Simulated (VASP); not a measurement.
System: Li.

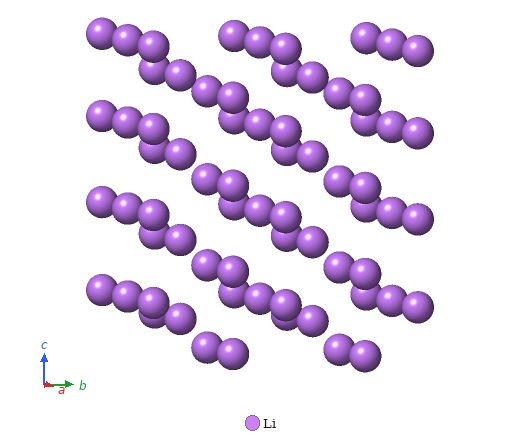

The structure (lithium purple). 2×2×1 cells are drawn. Some periodic images of atoms are drawn too.

The cell holds 12 atoms: 12 Li. Cell: a = 4.963 Å, b = 4.963 Å, c = 24.144 Å, α = 90.0°, β = 90.0°, γ = 60.0°. It derives from Li (Lithium). Vacuum lies along c.

```xyz
12
Lattice="4.9629 0.0000 0.0000 2.4814 4.2980 0.0000 0.0000 0.0000 24.1435" Properties=species:S:1:pos:R:3
Li    0.0000    0.0000   17.5314
Li    2.4814    1.4327   16.3882
Li    4.9629    2.8653   15.6967
Li    0.0000    0.0000   14.6147
Li    2.4814    1.4327   13.5913
Li    4.9629    2.8653   12.5783
Li    0.0000    0.0000   11.5652
Li    2.4814    1.4327   10.5522
Li    4.9629    2.8653    9.5288
Li    0.0000    0.0000    8.4468
Li    2.4814    1.4327    7.7554
Li    4.9629    2.8653    6.6122
```

Level of theory: LDA; plane waves and PAW (Li), in VASP 6.6.1. Settings: PAW datasets (Li), PAW release LDA 64, 6×6×1 k-mesh, ENCUT 300 eV, ISMEAR 0, SIGMA 0.05 eV. The cell in the plane was kept as given and was not relaxed here.

**Question.** Predict the electronic bands.

An even count of 12 valence electrons could fill 6 bands, but bands overlap in energy here, so the system is a metal. Of the bands kept, 5 cross the Fermi level on this path.

The electronic bands at the labelled points (eV, zero at the Fermi level; # counts the bands kept):

```tsv
point	#3	#4	#5	#6	#7	#8	#9	#10
Γ	-2.18	-1.25	-0.29	0.79	1.74	2.27	2.27	2.40
M	-1.43	-1.42	-0.65	-0.64	0.16	0.35	0.39	0.79
K	-1.32	-0.94	-0.94	-0.93	-0.16	-0.16	-0.12	0.70
Γ	-2.18	-1.25	-0.29	0.79	1.74	2.27	2.27	2.40
```

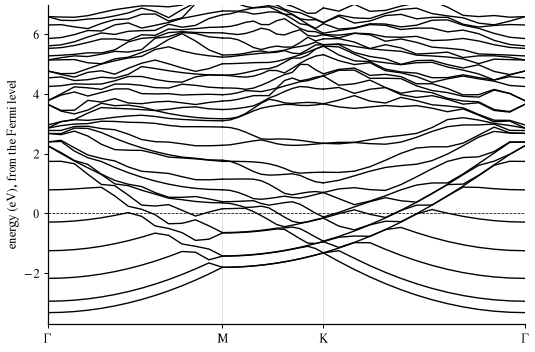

Electronic bands along the path.

Wall times in the study that this comes from, which may hold more runs than are used here (VASP, LDA, Li, 12 atoms, k-mesh 6×6×1), all on 4 MPI ranks of AMD EPYC 7R43 (Zen 3), shared host:

| run | cutoff | runs | wall time |
| --- | --- | --- | --- |
| relaxation of atoms | 300 eV | 1 | 20 s |
| SCF, bands and DOS | 300 eV | 1 | 40 s |
| partial density | 300 eV | 2 | 2.2 s each |
| SCF | 800 eV | 1 | 46 s |

[Lines on the potential files, build, host, timing and source positions are cut from VASP's logs without a mark.]

[Logs are printed without paths, hosts, clocks, repeated set-up lines and the standing remarks that a program may print on its own settings, such as how far it seeks lower states.]

[Hosts, paths, dates, database ids (printed as entryN), source tags and the programs' standing remarks are cut or masked in the printed files.]

[Runs that stopped without an error message from VASP are left out.]

[In band tables of VASP the shares of atoms and orbitals are scaled to a sum of 1 inside the atoms' spheres.]
